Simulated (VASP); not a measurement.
## Geometry relaxation, with input and output: AlInSbAs (part 6 of 6)

Continued. System: AlInSbAs (interface cell, 16 atoms in the cell). Method: Kohn-Sham DFT of a periodic cell, LDA, VASP PAW LDA potentials, recommended, no spin polarisation (VASP 6.6.1); cutoff 220 eV, 3×2×1 k-mesh, Gaussian smearing of 0.05 eV. 

Geometry of the input (Å; fractional positions):
```
4.3459  0.0000  0.0000
0.0000  6.1461  0.0000
0.0000  0.0000  17.3847
Al 0.0000  0.0000  0.0000
Al 0.5000  0.5000  0.1267
Al 0.0000  0.0000  0.2535
Al 0.5000  0.5000  0.3802
Sb 0.0000  0.2500  0.1267
Sb 0.5000  0.7500  0.0000
Sb 0.0000  0.2500  0.3802
Sb 0.5000  0.7500  0.2535
In 0.0000  0.0000  0.5070
In 0.5000  0.5000  0.6302
In 0.0000  0.0000  0.7535
In 0.5000  0.5000  0.8767
As 0.0000  0.2500  0.6302
As 0.5000  0.7500  0.5070
As 0.0000  0.2500  0.8767
As 0.5000  0.7500  0.7535
```

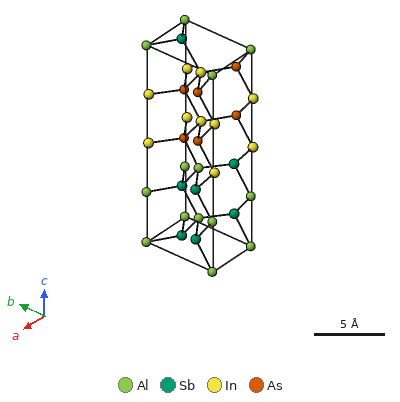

**Figure 1.** The geometry at step 23, counting from 0 (ball-and-stick view of the cell of the calculation, seen at an oblique angle).

Trajectory as extended XYZ, continued:
```
16
Lattice="4.3459 0.0000 0.0000 0.0000 6.1461 0.0000 0.0000 0.0000 16.9219" Properties=species:S:1:pos:R:3:forces:R:3 step=21 energy=-72.45730
Al    0.0000    0.1024   16.8784    0.0000  -0.0199  -0.0040
Al    2.1730    3.1620    2.2091    0.0000   0.0071  -0.0330
Al    0.0000    0.0876    4.2655    0.0000   0.0133   0.0182
Al    2.1730    3.1742    6.5131    0.0000  -0.0251  -0.0214
Sb    0.0000    1.6370    2.1240    0.0000   0.0160  -0.0241
Sb    2.1730    4.7239    0.0704    0.0000   0.0147  -0.0226
Sb    0.0000    1.6550    6.3972    0.0000   0.0008   0.0216
Sb    2.1730    4.7119    4.3515    0.0000   0.0077  -0.0024
In    0.0000    6.0391    8.5671    0.0000   0.0084  -0.0100
In    2.1730    2.9395   10.6128    0.0000   0.0255   0.0136
In    0.0000    6.0139   12.7617    0.0000   0.0261   0.0061
In    2.1730    2.9695   14.8135    0.0000  -0.0071   0.0102
As    0.0000    1.4453   10.6686    0.0000  -0.0236   0.0007
As    2.1730    4.5327    8.5296    0.0000  -0.0100   0.0185
As    0.0000    1.4571   14.8515    0.0000  -0.0113   0.0055
As    2.1730    4.5176   12.7052    0.0000  -0.0225   0.0230
16
Lattice="4.3459 0.0000 0.0000 0.0000 6.1461 0.0000 0.0000 0.0000 16.9139" Properties=species:S:1:pos:R:3:forces:R:3 step=22 energy=-72.45790
Al    0.0000    0.1023   16.8711    0.0000  -0.0207  -0.0048
Al    2.1730    3.1650    2.2046    0.0000  -0.0010  -0.0199
Al    0.0000    0.0912    4.2639    0.0000   0.0048   0.0071
Al    2.1730    3.1748    6.5077    0.0000  -0.0253  -0.0146
Sb    0.0000    1.6400    2.1208    0.0000   0.0136  -0.0116
Sb    2.1730    4.7253    0.0682    0.0000   0.0171  -0.0216
Sb    0.0000    1.6559    6.3953    0.0000   0.0027   0.0204
Sb    2.1730    4.7139    4.3479    0.0000   0.0131  -0.0039
In    0.0000    6.0385    8.5632    0.0000  -0.0122  -0.0137
In    2.1730    2.9397   10.6115    0.0000   0.0020   0.0039
In    0.0000    6.0137   12.7553    0.0000   0.0032   0.0104
In    2.1730    2.9680   14.8076    0.0000  -0.0245   0.0155
As    0.0000    1.4424   10.6641    0.0000   0.0015  -0.0017
As    2.1730    4.5289    8.5268    0.0000   0.0130   0.0118
As    0.0000    1.4543   14.8446    0.0000   0.0083   0.0058
As    2.1730    4.5148   12.7022    0.0000   0.0043   0.0169
16
Lattice="4.3459 0.0000 0.0000 0.0000 6.1461 0.0000 0.0000 0.0000 16.9094" Properties=species:S:1:pos:R:3:forces:R:3 step=23 energy=-72.45799
Al    0.0000    0.1022   16.8669    0.0000  -0.0212  -0.0052
Al    2.1730    3.1668    2.2021    0.0000  -0.0055  -0.0124
Al    0.0000    0.0931    4.2631    0.0000   0.0000   0.0008
Al    2.1730    3.1751    6.5046    0.0000  -0.0254  -0.0107
Sb    0.0000    1.6417    2.1190    0.0000   0.0123  -0.0045
Sb    2.1730    4.7261    0.0670    0.0000   0.0186  -0.0212
Sb    0.0000    1.6564    6.3942    0.0000   0.0039   0.0197
Sb    2.1730    4.7150    4.3458    0.0000   0.0161  -0.0048
In    0.0000    6.0382    8.5611    0.0000  -0.0238  -0.0157
In    2.1730    2.9398   10.6108    0.0000  -0.0113  -0.0019
In    0.0000    6.0136   12.7517    0.0000  -0.0097   0.0129
In    2.1730    2.9672   14.8043    0.0000  -0.0343   0.0185
As    0.0000    1.4408   10.6616    0.0000   0.0157  -0.0031
As    2.1730    4.5267    8.5253    0.0000   0.0259   0.0080
As    0.0000    1.4528   14.8407    0.0000   0.0192   0.0061
As    2.1730    4.5133   12.7005    0.0000   0.0195   0.0135
16
Lattice="4.3459 0.0000 0.0000 0.0000 6.1461 0.0000 0.0000 0.0000 16.9179" Properties=species:S:1:pos:R:3:forces:R:3 step=24 energy=-72.45838
Al    0.0000    0.1007   16.8756    0.0000   0.0042  -0.0068
Al    2.1730    3.1689    2.1996    0.0000   0.0092  -0.0011
Al    0.0000    0.0960    4.2656    0.0000   0.0101  -0.0066
Al    2.1730    3.1739    6.5053    0.0000   0.0065   0.0084
Sb    0.0000    1.6449    2.1180    0.0000  -0.0081   0.0042
Sb    2.1730    4.7285    0.0639    0.0000  -0.0028  -0.0104
Sb    0.0000    1.6574    6.3996    0.0000  -0.0106   0.0064
Sb    2.1730    4.7177    4.3464    0.0000  -0.0004  -0.0067
In    0.0000    6.0361    8.5645    0.0000  -0.0168  -0.0029
In    2.1730    2.9392   10.6190    0.0000  -0.0082  -0.0042
In    0.0000    6.0128   12.7586    0.0000  -0.0083   0.0097
In    2.1730    2.9637   14.8138    0.0000  -0.0186   0.0100
As    0.0000    1.4395   10.6672    0.0000   0.0109  -0.0063
As    2.1730    4.5252    8.5311    0.0000   0.0106  -0.0132
As    0.0000    1.4518   14.8487    0.0000   0.0090   0.0099
As    2.1730    4.5123   12.7102    0.0000   0.0132   0.0097
16
Lattice="4.3459 0.0000 0.0000 0.0000 6.1461 0.0000 0.0000 0.0000 16.9189" Properties=species:S:1:pos:R:3:forces:R:3 step=25 energy=-72.45838
Al    0.0000    0.1006   16.8766    0.0000   0.0069  -0.0069
Al    2.1730    3.1691    2.1993    0.0000   0.0108   0.0001
Al    0.0000    0.0963    4.2659    0.0000   0.0112  -0.0074
Al    2.1730    3.1737    6.5054    0.0000   0.0100   0.0104
Sb    0.0000    1.6452    2.1179    0.0000  -0.0104   0.0052
Sb    2.1730    4.7288    0.0636    0.0000  -0.0052  -0.0093
Sb    0.0000    1.6575    6.4002    0.0000  -0.0122   0.0049
Sb    2.1730    4.7180    4.3465    0.0000  -0.0022  -0.0069
In    0.0000    6.0359    8.5649    0.0000  -0.0160  -0.0014
In    2.1730    2.9391   10.6199    0.0000  -0.0078  -0.0045
In    0.0000    6.0127   12.7594    0.0000  -0.0081   0.0093
In    2.1730    2.9633   14.8149    0.0000  -0.0168   0.0090
As    0.0000    1.4394   10.6678    0.0000   0.0104  -0.0067
As    2.1730    4.5251    8.5318    0.0000   0.0089  -0.0154
As    0.0000    1.4517   14.8496    0.0000   0.0078   0.0103
As    2.1730    4.5122   12.7112    0.0000   0.0126   0.0093
```

Summary:

```json
{"quantity": "outcome", "value": "converged"}
{"quantity": "electrons treated", "value": "104"}
{"quantity": "free energy", "value": "−72.4584 eV"}
{"quantity": "gap on the k-point mesh", "value": "0.23 eV"}
{"quantity": "final volume", "value": "451.91 Å³"}
{"quantity": "largest force (length of the vector) at the end", "value": "0.019 eV/Å"}
{"quantity": "wall time", "value": "3.7 min (CPU time 29 min)"}
{"quantity": "peak memory", "value": "0.17 GiB"}
```

Remarks:

The mesh needn't hold the band edges, so the true gap of this method can differ. The k-point mesh may be coarse for a cell of this size, so the results may not be converged.

Hardware: 8 MPI ranks of Intel Xeon Platinum 8375C (Ice Lake). The host was shared with other jobs.

A closer look at the VASP input:

A setting needs another look in the VASP run above. ENCUT = 220 eV lies below the default cutoff (ENMAX) of the Al potential. An incomplete basis shows most in the stress, where it acts as a false pressure (Pulay stress), and so also in a relaxed cell. The usual choice for stresses is about 1.3 times the largest ENMAX.

The run was repeated with this line in the INCAR, all else as before:

```
ENCUT = 320
```

|  | first run | second run |
| --- | --- | --- |
| relaxed volume per atom (Å³) | 28.24 | 28.42 |
| relaxed length of the third cell vector (Å) | 16.919 | 17.025 |
| gap on the k mesh (eV) | 0.23 | 0.24 |

With the change the relaxed volume per atom grows by 0.18 Å³ (0.6 %). As far as this setting goes, the second run's values are the better ones. The other settings and the input cell are as before, and weren't tested. Both runs hold part of the cell fixed (LATTICE_CONSTRAINTS).

Both runs used VASP 6.6.1, the later one in a build with local bug fixes that don't change this comparison. The second took 13 min on one core of an Intel Xeon 6975P-C, on a shared host.

Launch command:

```sh
cat potpaw_LDA.64/Al/POTCAR potpaw_LDA.64/Sb/POTCAR potpaw_LDA.64/In_d/POTCAR potpaw_LDA.64/As/POTCAR > POTCAR
mpirun -np 8 vasp_std > vasp.out
```
